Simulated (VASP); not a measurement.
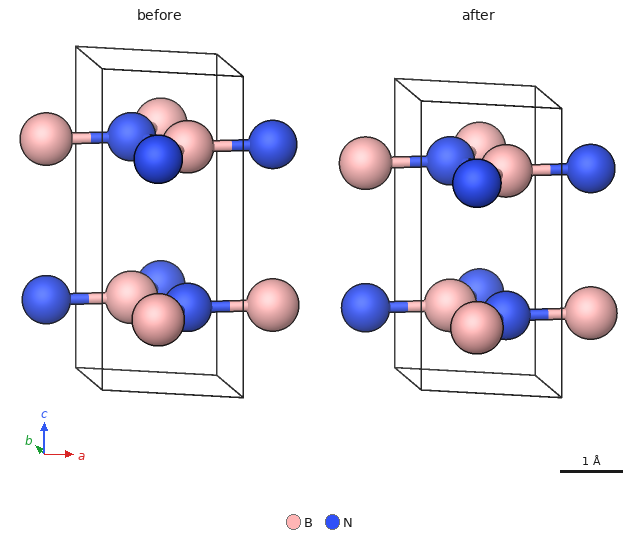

The structure of solid BN (set up in P6_3/mmc) before (left) and after (right) a relaxation, at one scale.

Style: ball-and-stick. Shown: the cell of the calculation, slightly off an axis.

The run lets cell and atoms move.

Theory: Kohn-Sham DFT of a periodic cell, PBE with D3(BJ), VASP PAW PBE potentials, recommended in VASP.

Input
```
PREC = Accurate ; ENCUT = 250
EDIFF = 1E-7 ; ISMEAR = 0
SIGMA = 0.02 ; LREAL = False
LASPH = True ; NELM = 60
ALGO = Normal ; ISIF = 3
LWAVE = False ; LCHARG = False
GGA = PE ; IVDW = 12
IBRION = 2 ; NSW = 80
EDIFFG = -0.002
```

Run as
```bash
cat potpaw_PBE.64/B/POTCAR potpaw_PBE.64/N/POTCAR > POTCAR
mpirun -np 1 vasp_std > vasp.out
```

### Summarise the run.

Over 9 geometry steps the energy falls by 0.505 eV per cell of the calculation. All forces vanish by symmetry, so only the cell relaxes. Pressure: −33.76 GPa at the start and −0.02 GPa at the end. No atom moves by more than 0.005 Å relative to the cell. Cell: a = b 2.440 → 2.427 Å (−0.5 %), c 5.286 → 4.758 Å (−10.0 %). Volume −10.9 %. Near-neighbour distances that change, for instance: B–N 1.409 → 1.401 Å. The space group stays P6_3/mmc (No. 194). At step 1 the optimiser overshot: the energy rose above the start, and the next steps came back. The volume changes by over a tenth within one run on a fixed set of plane waves, so the end point should be relaxed again from the new cell.

The PBE+D3(BJ) cell relaxation behind this (4 atoms in its input) took 54 s of wall time on one MPI rank of Intel Xeon Platinum 8488C (Sapphire Rapids). The host was shared with other jobs, which can slow a run.

A second look at the settings:

A setting needs another look in the VASP run above. ENCUT = 250 eV lies below the default cutoff (ENMAX) of the N potential. An incomplete basis shows most in the stress, where it acts as a false pressure (Pulay stress), and so also in a relaxed cell. The usual choice for stresses is about 1.3 times the largest ENMAX.

The run was repeated with this line in the INCAR, and nothing else changed:

```
ENCUT = 520
```

|  | first run | second run |
| --- | --- | --- |
| relaxed volume per atom (Å³) | 6.07 | 8.32 |
| relaxed length of the first cell vector (Å) | 2.427 | 2.506 |
| relaxed length of the third cell vector (Å) | 4.758 | 6.124 |
| gap on the k mesh (eV) | 3.79 | 4.16 |

With the change the relaxed volume per atom grows by 2.25 Å³ (37 %) and the gap rises by 0.37 eV. As far as this setting goes, the second run's values are the better ones. But the second run ends far from its input cell, whose plane waves it kept, so it should be relaxed again from there. The other settings and the input cell are as before, and weren't tested.

Both runs used VASP 6.6.1, the later one in a build with local bug fixes that don't change this comparison. The second took 146 s on one core of an Intel Xeon Platinum 8375C, on a shared host.
